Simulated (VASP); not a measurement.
**Dielectric calculation of SiC**

The run: dielectric calculation of SiC (2 atoms in the cell). Method and program: Kohn-Sham DFT of a periodic cell, r2SCAN, VASP PAW PBE potentials, recommended, no spin polarisation (VASP 6.6.1).

The structure derives from a Materials Project entry.

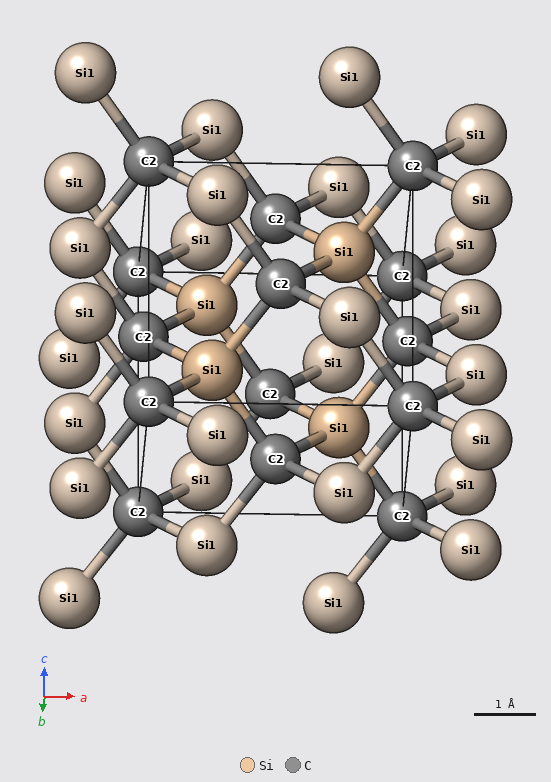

*The structure as given in the input (ball-and-stick view of the cell 4 times as large as that of the calculation, set on its symmetry axes, seen at an oblique angle; neighbours outside the cell are drawn fainter; atoms are numbered from 1 in the order of the input).*

Near neighbours in the crystal (not all of them lie inside the picture): Si has 4 C at 1.89 Å; C has 4 Si at 1.89 Å.

### INCAR
```
SYSTEM = SiC
PREC     = Accurate       ! precision mode
ENCUT    = 520            ! plane-wave cutoff, eV
EDIFF    = 1E-8           ! SCF threshold, eV
ISMEAR   = 0              ! smearing method
SIGMA    = 0.02           ! smearing width, eV
LREAL    = .FALSE.        ! projectors in reciprocal space
LASPH    = .TRUE.         ! aspherical terms in the spheres
NELM     = 80             ! most SCF steps
ALGO     = Normal         ! electronic algorithm
ISIF     = 2              ! what is computed and relaxed
LWAVE    = .FALSE.        ! write WAVECAR
LCHARG   = .FALSE.        ! write CHGCAR
METAGGA  = R2SCAN         ! meta-GGA
LMIXTAU  = .TRUE.       
LCALCEPS = .TRUE.
```

### KPOINTS
```
regular mesh
0
G
  10 10 10
  0 0 0
```

### POSCAR
```
SiC
1.0
    0.0000000000      2.1791100000      2.1791100000
    2.1791100000      0.0000000000      2.1791100000
    2.1791100000      2.1791100000      0.0000000000
Si C
1 1
Direct
    0.7500000000      0.7500000000      0.7500000000
    0.0000000000      0.0000000000      0.0000000000
```

Machine: 1 thread of Intel Xeon (Granite Rapids), 64 GiB of memory available, shared host.

Run as:
```bash
cat potpaw_PBE.64/Si/POTCAR potpaw_PBE.64/C/POTCAR > POTCAR
mpirun -np 1 vasp_std > vasp.out
```

### OSZICAR
```
N       E                     dE             d eps       ncg     rms          rms(c)
DAV:   1    -0.239503108146E+00   -0.23950E+00   -0.40747E+03   760   0.919E+02
DAV:   2    -0.219917731001E+02   -0.21752E+02   -0.20433E+02  1184   0.101E+02
DAV:   3    -0.223233871315E+02   -0.33161E+00   -0.33161E+00   840   0.159E+01
DAV:   4    -0.223245369953E+02   -0.11499E-02   -0.11499E-02  1192   0.104E+00
DAV:   5    -0.223245372864E+02   -0.29109E-06   -0.29109E-06   864   0.135E-02    0.919E+00
DAV:   6    -0.191351843352E+02    0.31894E+01   -0.59715E+00   968   0.155E+01    0.531E+00
DAV:   7    -0.191087190129E+02    0.26465E-01   -0.71414E-01   984   0.572E+00    0.193E+00
DAV:   8    -0.191044407089E+02    0.42783E-02   -0.37235E-01   768   0.554E+00    0.146E+00
DAV:   9    -0.193116846987E+02   -0.20724E+00   -0.56500E-02   800   0.266E+00    0.547E-01
DAV:  10    -0.193157761396E+02   -0.40914E-02   -0.66497E-03   944   0.909E-01    0.279E-01
[... 54 further cycles ...]
DMP:   5    -0.193269664497E+02   -0.19001E-05   -0.13085E-05  2256   0.184E-05   0.275E-05
DMP:   6    -0.193269673230E+02   -0.87331E-06   -0.48193E-06  2256   0.640E-06   0.109E-05
DMP:   7    -0.193269675760E+02   -0.25304E-06   -0.99118E-07  2256   0.219E-06   0.559E-07
DMP:   8    -0.193269675934E+02   -0.17373E-07   -0.37072E-07  2256   0.177E-06  -0.163E-06
DMP:   9    -0.193269676052E+02   -0.11780E-07   -0.49483E-07  2256   0.141E-06  -0.337E-07
DMP:  10    -0.193269676393E+02   -0.34094E-07   -0.43282E-07  2256   0.836E-07   0.475E-07
DMP:  11    -0.193269676709E+02   -0.31663E-07   -0.28541E-07  2256   0.449E-07   0.509E-07
DMP:  12    -0.193269676922E+02   -0.21224E-07   -0.16774E-07  2256   0.236E-07   0.353E-07
DMP:  13    -0.193269677045E+02   -0.12314E-07   -0.83882E-08  2256   0.106E-07   0.200E-07
DMP:  14    -0.193269677102E+02   -0.57344E-08   -0.32068E-08  2256   0.384E-08   0.804E-08
   1 F= -.19326968E+02 E0= -.19326968E+02  d E =-.290344E-15
```

### Parts of OUTCAR
```
SYSTEM = SiC
   PREC = Accurate
   ENCUT = 520
   EDIFF = 1E-8
   ISMEAR = 0
   LREAL = .FALSE.
   LASPH = .TRUE.
   NELM = 80
   ISIF = 2
   METAGGA = R2SCAN

 ion  position               nearest neighbor table
   1  0.750  0.750  0.750-   2 1.89   2 1.89   2 1.89   2 1.89
   2  0.000  0.000  0.000-   1 1.89   1 1.89   1 1.89   1 1.89

  LATTYP: Found a face centered cubic cell.
 ALAT       =     4.3582200000

  Lattice vectors:

 A1 = (   0.0000000000,   2.1791100000,   2.1791100000)
 A2 = (   2.1791100000,   0.0000000000,   2.1791100000)
 A3 = (   2.1791100000,   2.1791100000,   0.0000000000)

Analysis of symmetry for initial positions (statically):
=====================================================================
 Subroutine PRICEL returns:
 Original cell was already a primitive cell.

 Routine SETGRP: Setting up the symmetry group for a
 face centered cubic supercell.

 Subroutine GETGRP returns: Found 24 space group operations
 (whereof 24 operations were pure point group operations)
 out of a pool of 48 trial point group operations.

The static configuration has the point symmetry T_d .

Analysis of symmetry for dynamics (positions and initial velocities):
=====================================================================
 Subroutine PRICEL returns:
 Original cell was already a primitive cell.

 Routine SETGRP: Setting up the symmetry group for a
 face centered cubic supercell.

 Subroutine GETGRP returns: Found 24 space group operations
 (whereof 24 operations were pure point group operations)
 out of a pool of 48 trial point group operations.

The dynamic configuration has the point symmetry T_d .

 Subroutine INISYM returns: Found 24 space group operations
 (whereof 24 operations are pure point group operations),
 and found     1 'primitive' translations

----------------------------------------------------------------------------------------

                                     Primitive cell

  volume of cell :      20.6951

  direct lattice vectors                    reciprocal lattice vectors
     0.000000000  2.179110000  2.179110000    -0.229451473  0.229451473  0.229451473
     2.179110000  0.000000000  2.179110000     0.229451473 -0.229451473  0.229451473
     2.179110000  2.179110000  0.000000000     0.229451473  0.229451473 -0.229451473

  length of vectors
     3.081726916  3.081726916  3.081726916     0.397421610  0.397421610  0.397421610

  position of ions in fractional coordinates (direct lattice)
     0.750000000  0.750000000  0.750000000
     0.000000000  0.000000000  0.000000000

  ion indices of the primitive-cell ions
   primitive index   ion index
                 1           1
                 2           2

----------------------------------------------------------------------------------------

 KPOINTS: regular mesh

Automatic generation of k-mesh.
 Grid dimensions read from file:
 generate k-points for:   10   10   10

 Generating k-lattice:

  Cartesian coordinates                     Fractional coordinates (reciprocal lattice)
    -0.022945147  0.022945147  0.022945147     0.100000000  0.000000000  0.000000000
     0.022945147 -0.022945147  0.022945147     0.000000000  0.100000000  0.000000000
     0.022945147  0.022945147 -0.022945147     0.000000000  0.000000000  0.100000000

  Length of vectors
     0.039742161  0.039742161  0.039742161

  Shift w.r.t. Gamma in fractional coordinates (k-lattice)
     0.000000000  0.000000000  0.000000000

 Subroutine IBZKPT returns following result:
 ===========================================

 Found     47 irreducible k-points:

 Following reciprocal coordinates:
            Coordinates               Weight
  0.000000  0.000000  0.000000      1.000000
  0.100000  0.000000  0.000000      8.000000
  0.200000  0.000000  0.000000      8.000000
  0.300000  0.000000  0.000000      8.000000
  0.400000  0.000000  0.000000      8.000000
  0.500000  0.000000  0.000000      4.000000
  0.100000  0.100000  0.000000      6.000000
  0.200000  0.100000  0.000000     24.000000
  0.300000  0.100000  0.000000     24.000000
  0.400000  0.100000  0.000000     24.000000
  0.500000  0.100000  0.000000     24.000000
 -0.400000  0.100000  0.000000     24.000000
 -0.300000  0.100000  0.000000     24.000000
 -0.200000  0.100000  0.000000     24.000000
 -0.100000  0.100000  0.000000     12.000000
  0.200000  0.200000  0.000000      6.000000
  0.300000  0.200000  0.000000     24.000000
  0.400000  0.200000  0.000000     24.000000
  0.500000  0.200000  0.000000     24.000000
 -0.400000  0.200000  0.000000     24.000000
 -0.300000  0.200000  0.000000     24.000000
 -0.200000  0.200000  0.000000     12.000000
  0.300000  0.300000  0.000000      6.000000
  0.400000  0.300000  0.000000     24.000000
 [... further k-points ...]
   k-points           NKPTS =     47   k-points in BZ     NKDIM =     47   number of bands    NBANDS=      8
   number of dos      NEDOS =    301   number of ions     NIONS =      2
   total plane-waves  NPLWV =  13824
   dimension x,y,z NGX =    24 NGY =   24 NGZ =   24
   dimension x,y,z NGXF=    48 NGYF=   48 NGZF=   48
   ions per type =               1   1
   NGX,Y,Z   is equivalent  to a cutoff of  12.95, 12.95, 12.95 a.u.
   NGXF,Y,Z  is equivalent  to a cutoff of  25.89, 25.89, 25.89 a.u.
 SYSTEM =  SiC
   PREC   = accura    normal or accurate (medium, high low for compatibility)
   ISTART =      0    job   : 0-new  1-cont  2-samecut
   ICHARG =      2    charge: 1-file 2-atom 10-const
   ISPIN  =      1    spin polarized calculation?
   LNONCOLLINEAR =      F non collinear calculations
   LSORBIT =      F    spin-orbit coupling
   LASPH  =      T    aspherical Exc in radial PAW
   ENCUT  =  520.0 eV  38.22 Ry    6.18 a.u.   5.73  5.73  5.73*2*pi/ulx,y,z
   NELM   =     80;   NELMIN=  2; NELMDL= -5     # of ELM steps
   EDIFF  = 0.1E-07   stopping-criterion for ELM
   LREAL  =      F    real-space projection
   EDIFFG = 0.1E-06   stopping-criterion for IOM
   NSW    =      0    number of steps for IOM
   IBRION =     -1    ionic relax: 0-MD 1-quasi-New 2-CG
   NFREE  =      0    steps in history (QN), initial steepest desc. (CG)
   ISIF   =      2    stress and relaxation
   ISYM   =      2    0-nonsym 1-usesym 2-fastsym
   POTIM  = 0.5000    time-step for ionic-motion
   TEBEG  =    0.0;   TEEND  =   0.0 temperature during run
   PSTRESS=    0.0 pullay stress
   NELECT =       8.0000    total number of electrons
   NUPDOWN=      -1.0000    fix difference up-down
   EMIN   =  10.00;   EMAX   =-10.00  energy-range for DOS
   EFERMI =   0.00;   METHOD = LEGACY
   ISMEAR =     0;   SIGMA  =   0.02  broadening in eV -4-tet -1-fermi 0-gaus
   EFERMI_NEDOS =   21; number of points for ismear=-14 and -15
   IALGO  =     38    algorithm
   IMIX   =      4    mixing-type and parameters
     AMIX     =   0.40;   BMIX     =  1.00
     AMIX_MAG =   1.60;   BMIX_MAG =  1.00
  volume/ion in A,a.u.               =      10.35        69.83
  Fermi-wavevector in a.u.,A,eV,Ry     =   1.192566  2.253623 19.350384  1.422213
  Thomas-Fermi vector in A             =   2.328601
   LORBIT       =      0    0 simple, 1 ext, 2 COOP (PROOUT), +10 PAW based schemes
   METAGGA = R2SCAN    functional components
   LHFCALC =     F    Hartree Fock is set to
   AEXX    =    0.0000 exact exchange contribution
   IVDW    =     0    specifies the selected vdW correction
   LEPSILON=     F    determine dielectric tensor
   LRPA    =     F    only Hartree local field effects (RPA)
   LRPA       =     F
 non-spin polarized calculation
 Gauss-broadening in eV      SIGMA  =   0.02
  energy-cutoff  :      520.00
  volume of cell :       20.70
 maximum number of plane-waves:       568
   NGX = 11   NGY = 11   NGZ = 11

 number of electron       8.0000001 magnetization

 Free energy of the ion-electron system (eV)
  ---------------------------------------------------
  ext. energy  EPLUGINS =         0.00000000
  ---------------------------------------------------
  free energy    TOTEN  =       -19.32696771 eV

  energy without entropy =      -19.32696771  energy(sigma->0) =      -19.32696771

 E-fermi :   8.0816     XC(G=0): -11.9337

 val. band max:        7.9808046679   @ k =   0.0000   0.0000   0.0000
 cond. band min:   10000.0000000000   @ k =   0.0000   0.0000   0.0000
 fundamental gap:   9992.0191953321
 Fermi energy:         8.0815837169

 k-point     1 :       0.0000    0.0000    0.0000
  band No.  band energies     occupation
      1      -8.1978      2.00000
      2       7.9804      2.00000
      3       7.9806      2.00000
      4       7.9808      2.00000
      5   10000.0000      0.00000
      6   10000.0000      0.00000
      7   10000.0000      0.00000
      8   10000.0000      0.00000

 k-point     2 :       0.1000    0.0000    0.0000
  band No.  band energies     occupation
      1      -7.9954      2.00000
      2       6.9317      2.00000
      3       7.8407      2.00000
      4       7.8409      2.00000
      5   10000.0000      0.00000
      6   10000.0000      0.00000
      7   10000.0000      0.00000
      8   10000.0000      0.00000

 k-point     3 :       0.2000    0.0000    0.0000
  band No.  band energies     occupation
      1      -7.3983      2.00000
      2       4.7228      2.00000
      3       7.5188      2.00000
      4       7.5191      2.00000
      5   10000.0000      0.00000
      6   10000.0000      0.00000
      7   10000.0000      0.00000
      8   10000.0000      0.00000

 k-point     4 :       0.3000    0.0000    0.0000
  band No.  band energies     occupation
      1      -6.4475      2.00000
      2       2.3188      2.00000
      3       7.1860      2.00000
      4       7.1863      2.00000
      5   10000.0000      0.00000
      6   10000.0000      0.00000
      7   10000.0000      0.00000
      8   10000.0000      0.00000

 k-point     5 :       0.4000    0.0000    0.0000
  band No.  band energies     occupation
      1      -5.2876      2.00000
      2       0.2056      2.00000
      3       6.9549      2.00000
      4       6.9552      2.00000
      5   10000.0000      0.00000
      6   10000.0000      0.00000
      7   10000.0000      0.00000
      8   10000.0000      0.00000

 [... the levels of 18 k-points are left out ...]

 k-point    24 :       0.4000    0.3000    0.0000
  band No.  band energies     occupation
      1      -4.9641      2.00000
      2       2.1450      2.00000
      3       4.7092      2.00000
      4       5.2351      2.00000
      5   10000.0000      0.00000
      6   10000.0000      0.00000
      7   10000.0000      0.00000
      8   10000.0000      0.00000

 [... further k-points ...]

------------------------ aborting loop because EDIFF is reached ----------------------------------------

            Ionic dipole moment: p[ion]=(    -4.35822    -4.35822    -4.35822 ) |e| Angst

 Total electronic dipole moment: p[elc]=(     0.00184     0.00184     0.00815 ) |e| Angst

 MACROSCOPIC STATIC DIELECTRIC TENSOR (including local field effects)
 ------------------------------------------------------
           6.515386     0.000000     0.000000
          -0.000000     6.515386    -0.000000
           0.000000     0.000000     6.515386
 ------------------------------------------------------

 PIEZOELECTRIC TENSOR (including local field effects) (e Angst)
          XX          YY          ZZ          XY          YZ          ZX
  --------------------------------------------------------------------------------
  x     0.00000     0.00000     0.00000     0.00000    -1.25436     0.00000
  y     0.00000    -0.00000     0.00000     0.00000     0.00000    -1.25436
  z    -0.00000    -0.00000     0.00000    -1.25436     0.00000     0.00000

 PIEZOELECTRIC TENSOR (including local field effects) (C/m^2)
          XX          YY          ZZ          XY          YZ          ZX
  --------------------------------------------------------------------------------
  x     0.00000     0.00000     0.00000     0.00000    -0.97110     0.00000
  y     0.00000    -0.00000     0.00000     0.00000     0.00000    -0.97110
  z    -0.00000    -0.00000     0.00000    -0.97110     0.00000     0.00000

 BORN EFFECTIVE CHARGES (including local field effects) (in |e|, cummulative output)
 ---------------------------------------------------------------------------------
 ion    1
    1     2.69496    -0.00000     0.00000
    2    -0.00000     2.69496    -0.00000
    3     0.00000     0.00000     2.69496
 ion    2
    1    -2.69496     0.00000     0.00000
    2     0.00000    -2.69496     0.00000
    3    -0.00000     0.00000    -2.69496

  FORCE on cell =-STRESS in cart. coord.  units (eV):
  Direction    XX          YY          ZZ          XY          YZ          ZX
  --------------------------------------------------------------------------------------
  -------------------------------------------------------------------------------------
  Total       -0.0616387     -0.0616387     -0.0616387      0.0000000      0.0000000      0.0000000
  in kB       -4.7719595     -4.7719595     -4.7719595      0.0000000      0.0000000      0.0000000
  external PRESSURE =      -4.7719595 kB  Pullay stress =       0.0000000 kB

 VOLUME and BASIS-vectors are now :
 -----------------------------------------------------------------------------
  energy-cutoff  :      520.00
  volume of cell :       20.70
      direct lattice vectors                 reciprocal lattice vectors
     0.000000000  2.179110000  2.179110000    -0.229451473  0.229451473  0.229451473
     2.179110000  0.000000000  2.179110000     0.229451473 -0.229451473  0.229451473
     2.179110000  2.179110000  0.000000000     0.229451473  0.229451473 -0.229451473

 POSITION                                       TOTAL-FORCE (eV/Angst)
 -----------------------------------------------------------------------------------
      3.26867      3.26867      3.26867         0.000000      0.000000      0.000000
      0.00000      0.00000      0.00000        -0.000000     -0.000000     -0.000000
 -----------------------------------------------------------------------------------
    total drift:                               -0.000001     -0.000001     -0.000001

  FREE ENERGIE OF THE ION-ELECTRON SYSTEM (eV)
  ---------------------------------------------------
  free  energy   TOTEN  =       -19.3269677102 eV

  energy  without entropy=      -19.3269677102  energy(sigma->0) =      -19.32696771
```

### CONTCAR
```
SiC
   1.00000000000000
     0.0000000000000000    2.1791100000000001    2.1791100000000001
     2.1791100000000001    0.0000000000000000    2.1791100000000001
     2.1791100000000001    2.1791100000000001    0.0000000000000000
  Si              C
     1     1
Direct
     0.7500000000000000    0.7500000000000000    0.7500000000000000
     0.0000000000000000    0.0000000000000000    0.0000000000000000

  0.00000000E+00  0.00000000E+00  0.00000000E+00
  0.00000000E+00  0.00000000E+00  0.00000000E+00
```

### Summary

| quantity | value |
| --- | --- |
| outcome | converged |
| space group (tolerance 0.01 Å) | F-43m (216) |
| electrons treated | 8 |
| Fermi energy of the self-consistent step | 8.082 eV |
| gap on the k-point mesh | 1.73 eV |
| ε∞ (xx, yy, zz) | 6.52, 6.52, 6.52 |
| wall time | 12 min |
| peak memory | 0.34 GiB |

Where the log of VASP gives a gap of about 10000 eV, its empty bands hold a placeholder energy. The results here don't use that gap.

Refining the calculation:

The output of the VASP run above holds a warning:

```
One or more components of EFIELD_PEAD are too large for comfort. In
all probability, you are too near to the onset of Zener tunneling.
Possible SOLUTIONS:
) Choose a smaller electric field.
) Use a less dense grid of k-points.
```

The finite field is too strong for this gap and k mesh. Near the onset of Zener tunnelling the polarised state is no longer stable, and the response needn't be linear. A weaker field also needs a tight EDIFF, as the signal shrinks with it.

The run was repeated with this line in the INCAR, all else as before:

```
EFIELD_PEAD = 0.002 0.002 0.002
```

The warning no longer appears.

|  | first run | second run |
| --- | --- | --- |
| electronic dielectric constant, mean of the diagonal | 6.52 | 6.67 |
| largest Born charge in size, mean of the diagonal (e) | 2.69 | 2.76 |

With the change the largest Born charge rises by 0.07 e and the dielectric constant rises by 0.15 (2.3 %). The weaker field's signal is nearer the noise of the electronic convergence, so the difference is a guide to the uncertainty rather than a correction.

Both runs used VASP 6.6.1, the later one in a build with local bug fixes that don't change this comparison. The second took 6.4 min on one core of an Intel Xeon 6975P-C, on a shared host.
